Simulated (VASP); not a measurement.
# Geometry relaxation of AlC₆ (part 5 of 5)

AlC₆ (Pm-3m, 7 atoms in the cell); Kohn-Sham DFT of a periodic cell, PBE, VASP PAW PBE potentials, recommended, no spin polarisation (VASP 6.6.1); cutoff 600 eV, 4×4×4 k-mesh, Gaussian smearing of 0.1 eV. The structure was made by swapping elements on the sites of another compound; it need not be a known phase. It belongs to a series of runs on one base structure; here: species swapped into the CaB6 type (Pm-3m, No. 221).

Geometry of the input (Å; fractional positions):
```
4.5329  0.0000  0.0000
0.0000  4.5329  0.0000
0.0000  0.0000  4.5329
Al 0.0000  0.0000  0.0000
C  0.2017  0.5000  0.5000
C  0.5000  0.5000  0.7983
C  0.5000  0.5000  0.2017
C  0.5000  0.2017  0.5000
C  0.5000  0.7983  0.5000
C  0.7983  0.5000  0.5000
```

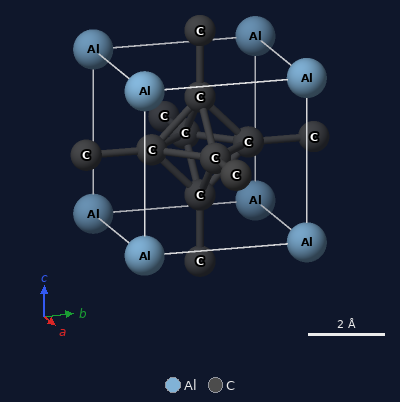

*The structure as given in the input (ball-and-stick view of the cell of the calculation, seen slightly off an axis; bonded neighbours outside the cell are drawn too). An atom can appear more than once, as a periodic image.*

Results in brief

```csv
quantity,value
outcome,converged
space group (tolerance 0.01 Å),Pm-3m (221)
electrons treated,27
free energy,−42.1084 eV
gap on the k-point mesh,none (metallic)
pressure,0.02 GPa
final volume,59.12 Å³
largest force (length of the vector) at the end,0.006 eV/Å
final cell,"a = 3.896 Å, b = 3.896 Å, c = 3.896 Å, α = 90.00°, β = 90.00°, γ = 90.00°"
hardware,"1 thread of Intel Xeon (Emerald Rapids), 64 GiB of memory available, shared host"
wall time,3.1 min
peak memory,0.22 GiB
```

Remarks

The volume changed by more than 5 % on the plane waves of the start, so the result carries a basis error; a second relaxation from the end is advised.

A second look at the settings:

The output of the VASP run above holds a warning:

```
Your highest band is occupied at some k-points! Unless you are
performing a calculation for an insulator or semiconductor, without
unoccupied bands, you have included TOO FEW BANDS!! Please increase
the parameter NBANDS in file INCAR to ensure that the highest band
is unoccupied at all k-points. It is always recommended to include
a few unoccupied bands to accelerate the convergence of
molecular-dynamics runs (even for insulators or semiconductors),
since the presence of unoccupied bands improves wavefunction
prediction and helps to suppress 'band-crossings'.
```

With 17 bands the highest one wasn't always empty. A run without an empty band can't tell whether further states should be occupied, and if they should, its results are off.

So the calculation was run again with this line in the INCAR, all else as before:

```
NBANDS = 24
```

The warning no longer appears.

|  | first run | second run |
| --- | --- | --- |
| energy per atom, σ → 0 (eV) | -6.0152 | -6.0152 |
| relaxed volume per atom (Å³) | 8.45 | 8.45 |
| relaxed length of the first cell vector (Å) | 3.896 | 3.896 |

Here the values hardly move, which could only be known by checking.

Both runs used VASP 6.6.1, the later one in a build with local bug fixes. The second took 142 s on one core of an Intel Xeon 6975P-C, on a shared host.

Command line:

```sh
cat potpaw_PBE.64/Al/POTCAR potpaw_PBE.64/C/POTCAR > POTCAR
mpirun -np 1 vasp_std > vasp.out
```
